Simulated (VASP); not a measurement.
System: rocksalt PbSe, space group Fm-3m, 2 atoms in the primitive cell; cubic a = 6.121 Å. Starting point: PBE, VASP PAW PBE potentials, release 64 (Pb_d_GW, Se_GW), no spin polarisation, no spin-orbit coupling, 4×4×4 k mesh, 500 eV cutoff, Gaussian smearing of 0.01 eV (VASP). Many-body step: G0W0 with GW iterations 1, cutoff of the response function 150 eV, frequency points 50 and empty bands 239.

In PBE the smallest gap over these k points is 0.29 eV, with direct gaps of 0.29 eV at L, 2.68 eV at W and 6.59 eV at Γ.

**What does G0W0 give?**

Over the k points that were corrected, the smallest gap goes from 0.29 eV in PBE (direct at L) to 1.23 eV in G0W0 (direct at L), a change of +0.94 eV. Counted from the valence top, the lowest empty level moves by +0.94 eV at L, +0.91 eV at W and +1.07 eV at Γ; over the 8 points that were corrected the shifts run from +0.87 to +1.11 eV: a spread of 0.24 eV on a mean of 0.97 eV, so one scissor shift describes this level only roughly. The top filled level also moves against the valence top, by −0.12 eV at X. Down to 7.6 eV under the top, the filled levels drop by about 0.13 eV more for each eV of depth, so the valence band is stretched by about 13 %.

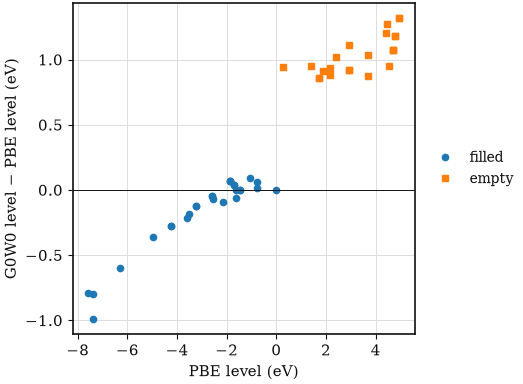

Change of each level from PBE to G0W0 against its PBE energy, both sets counted from their own valence top.

```
k point  PBE direct gap (eV)  G0W0 direct gap (eV)
      L                 0.29                  1.23
      W                 2.68                  3.54
      Γ                 6.59                  7.59
```

The k mesh is coarse (spacing up to 0.44 Å⁻¹), so the values aren't converged. Bands, screening cutoff and mesh are small and nothing is extrapolated, so the quasiparticle values aren't converged. Spin-orbit coupling is left out, which matters for Pb and Se.

The VASP run behind this (2 atoms in its input) took 1.9 min on 4 MPI ranks of Intel Xeon 6975P-C (Granite Rapids). Command: `mpirun -np 4 vasp_std > vasp.out`. The host was shared, so the time is rough.

A closer look at the VASP input:

There is a warning in the output of the VASP run above:

```
Automatic setting of frequency mesh for GW failed. Frequency mesh
properly not suitable for determining QP energies. Consider
increasing number of kpoints.
```

The frequency grid, with NOMEGA = 50 and OMEGAMAX left to VASP, is too coarse for a Kohn–Sham gap of 0.29 eV. The warning speaks of k-points, but it appears when OMEGAMAX/NOMEGA is more than about half the Kohn–Sham gap, and a denser frequency grid ends it on the same k mesh.

So the calculation was run again with these lines in the INCAR, all else as before:

```
NOMEGA = 240
OMEGAMAX = 30
```

The warning no longer appears. A third run, with NOMEGA = 368, tests whether that is enough.

|  | first run | second run | third run |
| --- | --- | --- | --- |
| quasiparticle gap (eV) | 1.23 | 0.60 | 0.59 |

The coarse grid made the gap 0.63 eV wider than the second run's. Refining further moves it by only 0.01 eV, so about 0.59 eV is the value to keep from these settings. The k mesh, the bands and the response cutoff are unchanged, so this says nothing about their convergence.

All runs used VASP 6.6.1, the later ones in a build with local bug fixes that don't change this comparison. The second took 11 min on one core of an Intel Xeon Platinum 8259CL, on a shared host.
